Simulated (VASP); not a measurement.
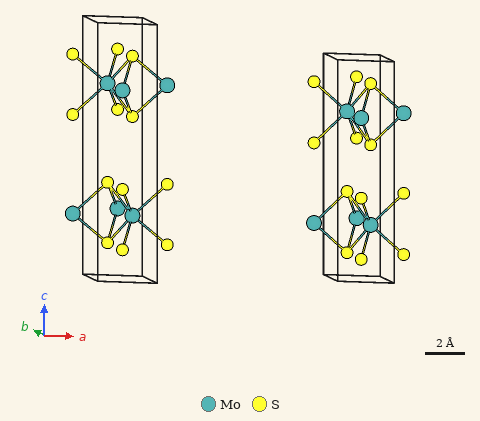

Two geometries of solid MoS2 (set up in P6_3/mmc), drawn at one scale. One is the start of a relaxation, the other its converged end. A ball-and-stick model of the cell of the calculation, seen slightly off an axis.

These are results of VASP, Kohn-Sham DFT of a periodic cell, PBEsol with D3(BJ), VASP PAW PBE potentials, recommended, not measurements. Set-up: plane-wave cutoff 200 eV; k-point mesh 9 × 9 × 2; occupations gaussian; smearing width 0.02 eV; no spin polarisation.

Which one is relaxed?

Answer. The right one is the relaxed one. The run lets cell and atoms move. The largest moves relative to the cell, 0.25 Å, are those of S atoms. Mo stays in place. Cell: a = b 3.192 → 3.029 Å (−5.1 %), c 13.378 → 11.459 Å (−14.3 %). Volume −22.9 %. Among the contacts that change: Mo–Mo 3.192 → 3.029 Å, Mo–S 2.417 → 2.360 Å. Bond angles that change, for instance: S–Mo–S 80.6° → 84.4°, Mo–S–Mo 82.6° → 79.8°, S–Mo–S 82.6° → 79.8°. The space group stays P6_3/mmc (No. 194). After 16 geometry steps the energy has fallen by 459 meV per atom. Largest force component: 0.48 eV/Å at the start, 0.0059 eV/Å at the end. The pressure goes from −33.57 to 0.06 GPa. At step 1 the optimiser overshot: the energy rose above the start, and the next steps came back. The volume changes by over a tenth within one run on a fixed set of plane waves, so the end point should be relaxed again from the new cell.

Time and hardware: the PBEsol+D3(BJ) cell relaxation behind this (6 atoms in its input) needed 2.4 min of wall time on one MPI rank of Intel Xeon Platinum 8488C (Sapphire Rapids). Command: `mpirun -np 1 vasp_std > vasp.out`. The host was shared with other jobs.

A closer look at the VASP input:

There is a fault in the input of the VASP run above. ENCUT = 200 eV lies below the default cutoff (ENMAX) of the S potential. An incomplete basis shows most in the stress, where it acts as a false pressure (Pulay stress), and so also in a relaxed cell. The usual choice for stresses is about 1.3 times the largest ENMAX.

The run was repeated with this line in the INCAR, all else as before:

```
ENCUT = 340
```

|  | first run | second run |
| --- | --- | --- |
| relaxed volume per atom (Å³) | 15.17 | 16.27 |
| relaxed length of the first cell vector (Å) | 3.029 | 3.105 |
| relaxed length of the third cell vector (Å) | 11.459 | 11.693 |
| gap on the k mesh (eV) | 0.51 | 0.65 |

With the change the relaxed volume per atom grows by 1.10 Å³ (7.3 %) and the gap rises by 0.14 eV. As far as this setting goes, the second run's values are the better ones. But the second run ends far from its input cell, whose plane waves it kept, so it should be relaxed again from there. The other settings and the input cell are as before, and weren't tested. The table's cell vectors are those of the input file, which needn't be the axes named or drawn above.

Both runs used VASP 6.6.1, the later one in a build with local bug fixes that don't change this comparison. The second took 281 s on one core of an Intel Xeon 6975P-C, on a shared host.
